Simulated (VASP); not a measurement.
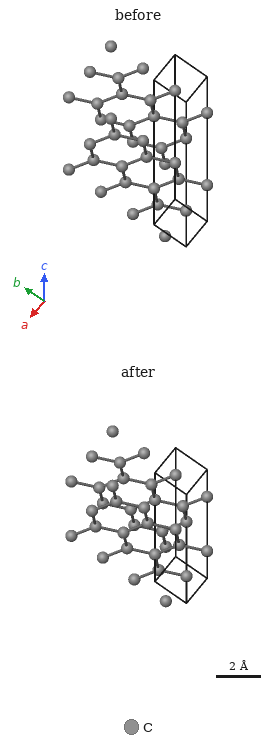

The structure of a crystal of C (set up in P6_3/mmc) before (top) and after (bottom) a relaxation, at one scale.

The picture is a ball-and-stick view of the cell of the calculation, repeated 2 × 3 × 1 with one cell outlined, seen from a free direction.

The run lets cell and atoms move.

All numbers below come from Kohn-Sham DFT of a periodic cell, PBE with D3(BJ), VASP PAW PBE potentials, recommended in VASP.

The input:
```
SYSTEM = C
ALGO = Normal
EDIFF = 1E-7
EDIFFG = -0.002
ENCUT = 250
GGA = PE
IBRION = 2
ISIF = 3
ISMEAR = 0
IVDW = 12
KPAR = 4
LASPH = .True.
LCHARG = .False.
LREAL = .False.
LWAVE = .False.
NELM = 80
NSW = 80
PREC = Accurate
SIGMA = 0.02
```

Launched with:
```bash
cat potpaw_PBE.64/C/POTCAR > POTCAR
mpirun -np 4 vasp_std > vasp.out
```

What changed between the two?

The energy falls by 356 meV per atom in 15 geometry steps. All forces vanish by symmetry, so only the cell relaxes. The pressure goes from −32.72 to −0.01 GPa. The atoms keep their places relative to the cell (all moves are under 0.005 Å). The volume changes by −27.4 %, with a = b 2.467 → 2.423 Å (−1.8 %), c 7.803 → 5.871 Å (−24.8 %). Some distances before and after: C–C 1.424 → 1.399 Å. The space group stays P6_3/mmc (No. 194). At step 1 the optimiser overshot: the energy rose above the start, and later steps came back. The volume changes by over a tenth within one run on a fixed set of plane waves, so the end point should be relaxed again from the new cell.

The PBE+D3(BJ) cell relaxation behind this (4 atoms in its input) took 64 s on 4 MPI ranks of Intel Xeon Platinum 8259CL (Skylake/Cascade Lake). The host was shared with other jobs, which can slow a run.

Checking the settings:

There is a fault in the input of the VASP run above. ENCUT = 250 eV lies below the default cutoff (ENMAX) of the C potential. An incomplete basis shows most in the stress, where it acts as a false pressure (Pulay stress), and so also in a relaxed cell. The usual choice for stresses is about 1.3 times the largest ENMAX.

The run was repeated with this line in the INCAR, all else as before:

```
ENCUT = 520
```

|  | first run | second run |
| --- | --- | --- |
| relaxed volume per atom (Å³) | 7.46 | 8.80 |
| relaxed length of the first cell vector (Å) | 2.423 | 2.466 |
| relaxed length of the third cell vector (Å) | 5.871 | 6.680 |

With the change the relaxed volume per atom grows by 1.34 Å³ (18 %). As far as this setting goes, the second run's values are the better ones. But the second run ends far from its input cell, whose plane waves it kept, so it should be relaxed again from there. The other settings and the input cell are as before, and weren't tested.

Both runs used VASP 6.6.1, the later one in a build with local bug fixes that don't change this comparison. The second took 5.1 min on one core of an Intel Xeon Platinum 8375C, on a shared host.
